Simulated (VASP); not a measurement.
Workfunction calculation of GaN (part 2 of 3)

Continued. System: GaN (slab, 20 atoms in the cell). Method: Kohn-Sham DFT of a periodic cell, PBEsol, VASP PAW PBE potentials, recommended, no spin polarisation (VASP 6.6.1); cutoff 520 eV, 8×6×1 k-mesh, Gaussian smearing of 0.05 eV. The structure derives from an entry of the Crystallography Open Database.

Geometry of the input (Å; fractional positions):
```
3.1800  0.0000  0.0000
0.0000  5.1660  0.0000
0.0000  0.0000  16.9338
Ga 0.0000  0.0000  0.1476
Ga 0.5000  0.5000  0.2018
Ga 0.5000  0.0000  0.3103
Ga 1.0000  0.5000  0.3645
Ga 0.0000  0.0000  0.4729
Ga 0.5000  0.5000  0.5271
Ga 0.5000  0.0000  0.6355
Ga 1.0000  0.5000  0.6897
Ga 1.0000  0.0000  0.7982
Ga 0.5000  0.5000  0.8524
N  0.0000  0.3750  0.1476
N  0.5000  0.8750  0.2018
N  0.5000  0.3750  0.3103
N  1.0000  0.8750  0.3645
N  0.0000  0.3750  0.4729
N  0.5000  0.8750  0.5271
N  0.5000  0.3750  0.6355
N  1.0000  0.8750  0.6897
N  1.0000  0.3750  0.7982
N  0.5000  0.8750  0.8524
```

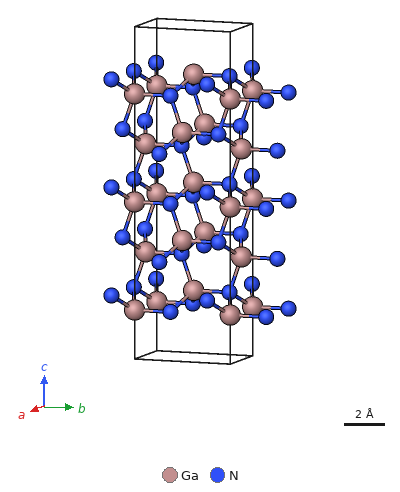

Fig. 1: The input geometry (ball-and-stick view of the cell of the calculation, seen slightly off an axis; bonded neighbours outside the cell are drawn too). An atom can appear more than once, as a periodic image.

### Parts of OUTCAR, continued
```
 Free energy of the ion-electron system (eV)
  ---------------------------------------------------
  ext. energy  EPLUGINS =         0.00000000
  ---------------------------------------------------
  free energy    TOTEN  =      -126.70613228 eV

  energy without entropy =     -126.70613228  energy(sigma->0) =     -126.70613228

 E-fermi :   3.9109     XC(G=0): -10.3823

 val. band max:        3.6736782297   @ k =   0.0000   0.0000   0.0000
 cond. band min:       4.2329307968   @ k =   0.0000   0.0000   0.0000
 fundamental gap:      0.5592525671
 Fermi energy:         3.9109171870

 k-point     1 :       0.0000    0.0000    0.0000
  band No.  band energies     occupation
      1     -12.8242      2.00000
      2     -12.5948      2.00000
      3     -12.3534      2.00000
      4     -12.1408      2.00000
      5     -11.9802      2.00000
      6     -11.8779      2.00000
      7     -11.7660      2.00000
      8     -11.7194      2.00000
      9     -11.0897      2.00000
     10     -11.0896      2.00000
     11     -10.6413      2.00000
     12     -10.6413      2.00000
     13     -10.6070      2.00000
     14     -10.6067      2.00000
     15     -10.4867      2.00000
     16     -10.4866      2.00000
     17     -10.4265      2.00000
     18     -10.4265      2.00000
     19     -10.2702      2.00000
     20     -10.2615      2.00000
     21     -10.2588      2.00000
     22     -10.2587      2.00000
     23     -10.2252      2.00000
     24     -10.2025      2.00000
     25     -10.1866      2.00000
     26     -10.1521      2.00000
     27     -10.1374      2.00000
     28     -10.1372      2.00000
     29     -10.1293      2.00000
     30     -10.1026      2.00000
     31     -10.0921      2.00000
     32     -10.0668      2.00000
     33     -10.0366      2.00000
     34     -10.0259      2.00000
     35     -10.0111      2.00000
     36     -10.0077      2.00000
     37      -9.9876      2.00000
     38      -9.9641      2.00000
     39      -9.9525      2.00000
     40      -9.9410      2.00000
     41      -9.9245      2.00000
     42      -9.8921      2.00000
     43      -9.8789      2.00000
     44      -9.8613      2.00000
     45      -9.8199      2.00000
     46      -9.8187      2.00000
     47      -9.6456      2.00000
     48      -9.4502      2.00000
     49      -9.4501      2.00000
     50      -9.3936      2.00000
     51      -9.3772      2.00000
     52      -9.3130      2.00000
     53      -9.3130      2.00000
     54      -9.2327      2.00000
     55      -8.7891      2.00000
     56      -8.5331      2.00000
     57      -8.3108      2.00000
     58      -8.1038      2.00000
     59      -7.7537      2.00000
     60      -7.7466      2.00000
     61      -3.9148      2.00000
     62      -3.5003      2.00000
     63      -3.2661      2.00000
     64      -2.9358      2.00000
     65      -2.7264      2.00000
     66      -1.9726      2.00000
     67      -1.3094      2.00000
     68      -1.2571      2.00000
     69      -0.8684      2.00000
     70      -0.3590      2.00000
     71       0.4673      2.00000
     72       0.4786      2.00000
     73       0.8068      2.00000
     74       0.9193      2.00000
     75       1.2393      2.00000
     76       1.3298      2.00000
     77       1.6804      2.00000
     78       1.9492      2.00000
     79       1.9756      2.00000
     80       1.9934      2.00000
     81       2.2847      2.00000
     82       2.4683      2.00000
     83       2.6128      2.00000
     84       2.6980      2.00000
     85       2.9036      2.00000
     86       2.9701      2.00000
     87       3.3791      2.00000
     88       3.4221      2.00000
     89       3.6539      2.00000
     90       3.6737      2.00000
     91       4.2329      0.00000
     92       4.8318      0.00000
     93       6.2461      0.00000
     94       7.3466      0.00000
     95       7.9396      0.00000
     96       8.0766      0.00000
     97       8.2037      0.00000
     98       8.4654      0.00000
     99       8.7421      0.00000
    100       9.1251      0.00000
    101       9.2200      0.00000
    102       9.2471      0.00000

 k-point     2 :       0.1250    0.0000    0.0000
  band No.  band energies     occupation
      1     -12.7164      2.00000
      2     -12.5133      2.00000
      3     -12.3005      2.00000
      4     -12.1036      2.00000
      5     -11.9457      2.00000
      6     -11.8541      2.00000
      7     -11.7498      2.00000
      8     -11.7123      2.00000
      9     -11.0710      2.00000
     10     -11.0710      2.00000
     11     -10.6579      2.00000
     12     -10.6578      2.00000
     13     -10.5609      2.00000
     14     -10.5603      2.00000
     15     -10.4806      2.00000
     16     -10.4806      2.00000
     17     -10.4281      2.00000
     18     -10.4279      2.00000
     19     -10.2641      2.00000
     20     -10.2629      2.00000
     21     -10.2379      2.00000
     22     -10.2306      2.00000
     23     -10.2244      2.00000
     24     -10.1845      2.00000
     25     -10.1737      2.00000
     26     -10.1431      2.00000
     27     -10.1346      2.00000
     28     -10.1182      2.00000
     29     -10.1149      2.00000
     30     -10.0989      2.00000
     31     -10.0846      2.00000
     32     -10.0589      2.00000
     33     -10.0280      2.00000
     34     -10.0205      2.00000
     35     -10.0037      2.00000
     36     -10.0027      2.00000
     37      -9.9803      2.00000
     38      -9.9639      2.00000
     39      -9.9538      2.00000
     40      -9.9236      2.00000
     41      -9.9230      2.00000
     42      -9.8963      2.00000
     43      -9.8721      2.00000
     44      -9.8373      2.00000
     45      -9.8316      2.00000
     46      -9.8135      2.00000
     47      -9.5977      2.00000
     48      -9.4694      2.00000
     49      -9.4526      2.00000
     50      -9.3789      2.00000
     51      -9.3694      2.00000
     52      -9.3276      2.00000
     53      -9.3275      2.00000
     54      -9.1516      2.00000
     55      -8.7042      2.00000
     56      -8.4553      2.00000
     57      -8.2407      2.00000
     58      -8.0453      2.00000
     59      -7.6869      2.00000
     60      -7.6809      2.00000
     61      -3.7497      2.00000
     62      -3.3488      2.00000
     63      -3.1193      2.00000
     64      -2.8005      2.00000
     65      -2.6169      2.00000
     66      -1.9102      2.00000
     67      -1.2433      2.00000
     68      -1.1447      2.00000
     69      -0.8546      2.00000
     70      -0.5415      2.00000
     71      -0.1535      2.00000
     72      -0.0672      2.00000
     73       0.4667      2.00000
     74       0.5453      2.00000
     75       0.6206      2.00000
     76       1.1686      2.00000
     77       1.2174      2.00000
     78       1.3893      2.00000
     79       1.6896      2.00000
     80       1.7391      2.00000
     81       1.9029      2.00000
     82       2.1502      2.00000
     83       2.2636      2.00000
     84       2.4325      2.00000
     85       2.6543      2.00000
     86       2.8139      2.00000
     87       2.9603      2.00000
     88       3.1754      2.00000
     89       3.3662      2.00000
     90       3.4160      2.00000
     91       4.7954      0.00000
     92       5.0664      0.00000
     93       6.6339      0.00000
     94       7.6971      0.00000
     95       8.5246      0.00000
     96       8.5895      0.00000
     97       8.9624      0.00000
     98       9.0379      0.00000
     99       9.0726      0.00000
    100       9.4445      0.00000
    101       9.5219      0.00000
    102       9.7906      0.00000

 k-point     3 :       0.2500    0.0000    0.0000
  band No.  band energies     occupation
      1     -12.4520      2.00000
      2     -12.3302      2.00000
      3     -12.1871      2.00000
      4     -12.0243      2.00000
      5     -11.8703      2.00000
      6     -11.8064      2.00000
      7     -11.7139      2.00000
      8     -11.6957      2.00000
      9     -11.0326      2.00000
     10     -11.0325      2.00000
     11     -10.6465      2.00000
     12     -10.6465      2.00000
     13     -10.5126      2.00000
     14     -10.5123      2.00000
     15     -10.4915      2.00000
     16     -10.4914      2.00000
     17     -10.3836      2.00000
     18     -10.3830      2.00000
     19     -10.2546      2.00000
     20     -10.2408      2.00000
     21     -10.2014      2.00000
     22     -10.1911      2.00000
     23     -10.1792      2.00000
     24     -10.1598      2.00000
     25     -10.1409      2.00000
     26     -10.1238      2.00000
     27     -10.1165      2.00000
     28     -10.0900      2.00000
     29     -10.0832      2.00000
     30     -10.0604      2.00000
     31     -10.0602      2.00000
     32     -10.0215      2.00000
     33     -10.0187      2.00000
     34      -9.9906      2.00000
     35      -9.9866      2.00000
     36      -9.9679      2.00000
     37      -9.9676      2.00000
     38      -9.9508      2.00000
     39      -9.9386      2.00000
     40      -9.9222      2.00000
     41      -9.9034      2.00000
     42      -9.8786      2.00000
     43      -9.8580      2.00000
     44      -9.8394      2.00000
     45      -9.8173      2.00000
     46      -9.7087      2.00000
     47      -9.5261      2.00000
     48      -9.4591      2.00000
     49      -9.3680      2.00000
     50      -9.3658      2.00000
     51      -9.3410      2.00000
     52      -9.3410      2.00000
     53      -9.3364      2.00000
     54      -8.9225      2.00000
     55      -8.4681      2.00000
     56      -8.2505      2.00000
     57      -8.0730      2.00000
     58      -7.9490      2.00000
     59      -7.5770      2.00000
     60      -7.5702      2.00000
     61      -3.2952      2.00000
     62      -2.9657      2.00000
     63      -2.7399      2.00000
     64      -2.4712      2.00000
     65      -2.4151      2.00000
     66      -1.9511      2.00000
     67      -1.8194      2.00000
     68      -1.2583      2.00000
     69      -1.2546      2.00000
     70      -0.9572      2.00000
     71      -0.9094      2.00000
     72      -0.6363      2.00000
     73      -0.4739      2.00000
     74      -0.2628      2.00000
     75      -0.0836      2.00000
     76       0.1748      2.00000
     77       0.6897      2.00000
     78       0.7389      2.00000
     79       0.9096      2.00000
     80       0.9953      2.00000
     81       1.1368      2.00000
     82       1.5763      2.00000
     83       1.6784      2.00000
     84       2.0085      2.00000
     85       2.2858      2.00000
     86       2.3620      2.00000
     87       2.4487      2.00000
     88       2.6536      2.00000
     89       3.2483      2.00000
     90       3.3614      2.00000
     91       5.2292      0.00000
     92       5.3851      0.00000
     93       7.4767      0.00000
     94       8.1707      0.00000
     95       8.5554      0.00000
     96       9.2154      0.00000
     97       9.2435      0.00000
     98       9.3166      0.00000
     99       9.6160      0.00000
    100       9.6969      0.00000
    101      10.1045      0.00000
    102      10.1742      0.00000

 k-point     4 :       0.3750    0.0000    0.0000
  band No.  band energies     occupation
      1     -12.2018      2.00000
      2     -12.1803      2.00000
      3     -12.0803      2.00000
      4     -11.9652      2.00000
      5     -11.8066      2.00000
      6     -11.7766      2.00000
      7     -11.6807      2.00000
      8     -11.6757      2.00000
      9     -11.0033      2.00000
     10     -11.0033      2.00000
     11     -10.6174      2.00000
     12     -10.6173      2.00000
     13     -10.5400      2.00000
     14     -10.5400      2.00000
     15     -10.4587      2.00000
     16     -10.4586      2.00000
     17     -10.3369      2.00000
     18     -10.3367      2.00000
     19     -10.2394      2.00000
     20     -10.2196      2.00000
     21     -10.2037      2.00000
     22     -10.1804      2.00000
     23     -10.1652      2.00000
     24     -10.1290      2.00000
     25     -10.1147      2.00000
     26     -10.0987      2.00000
     27     -10.0887      2.00000
     28     -10.0600      2.00000
     29     -10.0486      2.00000
     30     -10.0439      2.00000
     31     -10.0135      2.00000
     32     -10.0008      2.00000
     33      -9.9985      2.00000
     34      -9.9871      2.00000
     35      -9.9630      2.00000
     36      -9.9574      2.00000
     37      -9.9273      2.00000
     38      -9.9185      2.00000
     39      -9.9095      2.00000
     40      -9.9059      2.00000
     41      -9.8422      2.00000
     42      -9.8369      2.00000
     43      -9.7927      2.00000
     44      -9.7904      2.00000
     45      -9.6364      2.00000
     46      -9.5857      2.00000
     47      -9.4386      2.00000
     48      -9.4033      2.00000
     49      -9.3919      2.00000
     50      -9.3416      2.00000
     51      -9.3086      2.00000
     52      -9.2109      2.00000
     53      -8.9706      2.00000
     54      -8.6331      2.00000
     55      -8.1635      2.00000
     56      -8.0687      2.00000
     57      -8.0039      2.00000
     58      -7.9914      2.00000
     59      -7.5831      2.00000
     60      -7.5828      2.00000
     61      -2.9563      2.00000
     62      -2.9561      2.00000
     63      -2.7662      2.00000
     64      -2.5480      2.00000
     65      -2.4156      2.00000
     66      -2.2046      2.00000
     67      -1.9310      2.00000
     68      -1.6764      2.00000
     69      -1.6276      2.00000
     70      -1.4665      2.00000
     71      -1.4167      2.00000
     72      -1.2293      2.00000
     73      -0.9401      2.00000
     74      -0.5491      2.00000
     75      -0.3697      2.00000
     76      -0.3512      2.00000
     77       0.1982      2.00000
     78       0.3065      2.00000
     79       0.3122      2.00000
     80       0.5664      2.00000
     81       0.8934      2.00000
     82       0.9790      2.00000
     83       1.3519      2.00000
     84       1.5563      2.00000
     85       1.7329      2.00000
     86       1.8418      2.00000
     87       2.1055      2.00000
     88       2.2381      2.00000
     89       3.1616      2.00000
     90       3.2322      2.00000
     91       5.4793      0.00000
     92       5.6124      0.00000
     93       8.4234      0.00000
     94       8.4583      0.00000
     95       8.4841      0.00000
     96       8.5493      0.00000
     97       9.0185      0.00000
     98       9.1976      0.00000
     99       9.5152      0.00000
    100       9.5633      0.00000
    101       9.6149      0.00000
    102       9.7943      0.00000
```

(Continued in part 3 of 3.)

Time and hardware: the VASP run behind this took 2.9 min of wall time on 8 MPI ranks of Intel Xeon Platinum 8559C (Emerald Rapids). The command was `mpirun -np 8 vasp_std > vasp.out`. The host was shared, so the time is rough.

Follow-up:

There is a warning in the output of the VASP run above:

```
The minimum charge density times volume of the cell along the axis
of the dipole correction is larger 1E-1, which could mean that your
workfunction is not accurate as there is no field free region in
your cell. Please consider either increasing the size of your cell
along the dipole correction (vacuum dimension) or perhaps
increasing the precision of your calculation.
```

The vacuum is too thin. The density hasn't died away where the dipole correction puts its step in the potential, so the correction isn't reliable.

The run was repeated with 8 Å more vacuum around the slab, and nothing else changed.

The warning no longer appears.

|  | first run | second run |
| --- | --- | --- |
| gap on the k mesh (eV) | 0.56 | 0.61 |
| energy per atom, σ → 0 (eV) | -6.3353 | -6.3322 |
| largest force on an atom (eV/Å) | 2.481 | 2.520 |

With the change the energy per atom rises by 0.0031 eV and the largest force rises by 0.039 eV/Å. As far as this setting goes, the second run's values are the better ones. The other settings are as before, and weren't tested. A separate warning, that VASP found no points to average the vacuum level over, does appear in the second run's output, so the level should be checked against the potential.

Both runs used VASP 6.6.1, the later one in a build with local bug fixes that don't change this comparison. The second took 63 min on one core of an Intel Xeon Platinum 8375C, on a shared host.
